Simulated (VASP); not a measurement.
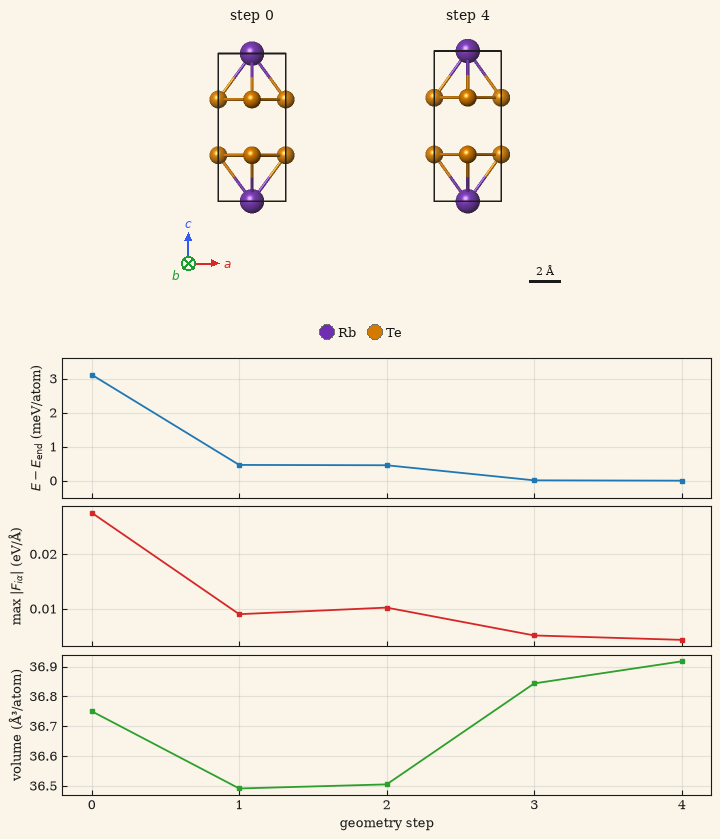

First and last geometry of a relaxation of solid RbTe4 (a generated structure, set up in P4/mmm), with the history of the run. A ball-and-stick model of the cell of the calculation, seen along the b axis.

The run lets cell and atoms move.

Method: Kohn-Sham DFT of a periodic cell, PBE with D3(BJ), VASP PAW PBE potentials, recommended in VASP.

The input:
```
PREC     = Accurate       # precision mode
ENCUT    = 600            # plane-wave cutoff, eV
EDIFF    = 1E-6           # SCF threshold, eV
ISMEAR   = 0              # smearing method
SIGMA    = 0.1            # smearing width, eV
LREAL    = F              # projectors in reciprocal space
LASPH    = T              # aspherical terms in the spheres
NELM     = 80             # most SCF steps
ALGO     = Normal         # electronic algorithm
ISIF     = 3              # what is computed and relaxed
LWAVE    = F              # write WAVECAR
LCHARG   = F              # write CHGCAR
GGA      = PE             # functional
IVDW     = 12             # dispersion correction
IBRION   = 2              # ionic algorithm
NSW      = 100            # ionic steps
EDIFFG   = -0.01          # ionic threshold
```

Command:
```bash
cat potpaw_PBE.64/Rb_sv/POTCAR potpaw_PBE.64/Te/POTCAR > POTCAR
mpirun -np 1 vasp_std > vasp.out
```

Q: Did the run converge, and what did it change?

A: It converged. No atom moves by more than 0.005 Å relative to the cell. The drawn cell changes as follows: a = b 4.376 → 4.348 Å (−0.6 %), c 9.597 → 9.764 Å (+1.7 %); the volume changes by +0.5 %. Among the contacts that change: Rb–Te 3.703 → 3.735 Å, Te–Te 3.094 → 3.074 Å. The space group stays P4/mmm (No. 123). The energy falls by 3.1 meV per atom in 4 geometry steps. Largest force component: 0.028 eV/Å at the start, 0.0043 eV/Å at the end. The pressure goes from −0.21 to −0.01 GPa. It ran on 1 thread of Intel(R) Xeon(R) Platinum 8488C (Sapphire Rapids), with other jobs on the host.

Time and hardware: the PBE+D3(BJ) cell relaxation behind this (5 atoms in its input) took 9.2 min (wall time) on one MPI rank of Intel Xeon Platinum 8488C (Sapphire Rapids). The machine was shared with other jobs.

Follow-up:

The output of the VASP run above holds a warning:

```
Your highest band is occupied at some k-points! Unless you are
performing a calculation for an insulator or semiconductor, without
unoccupied bands, you have included TOO FEW BANDS!! Please increase
the parameter NBANDS in file INCAR to ensure that the highest band
is unoccupied at all k-points. It is always recommended to include
a few unoccupied bands to accelerate the convergence of
molecular-dynamics runs (even for insulators or semiconductors),
since the presence of unoccupied bands improves wavefunction
prediction and helps to suppress 'band-crossings'.
```

With 20 bands the highest one wasn't always empty. A run without an empty band can't tell whether further states should be occupied, and if they should, its results are off.

So the calculation was run again with this line in the INCAR, all else as before:

```
NBANDS = 28
```

The warning no longer appears.

|  | first run | second run |
| --- | --- | --- |
| relaxed length of the first cell vector (Å) | 4.348 | 4.348 |
| relaxed length of the third cell vector (Å) | 9.764 | 9.762 |

Here the values hardly move, which could only be known by checking. The table's cell vectors are those of the input file, which needn't be the axes named or drawn above.

Both runs used VASP 6.6.1, the later one in a build with local bug fixes. The second took 6.6 min on one core of an Intel Xeon 6975P-C, on a shared host.
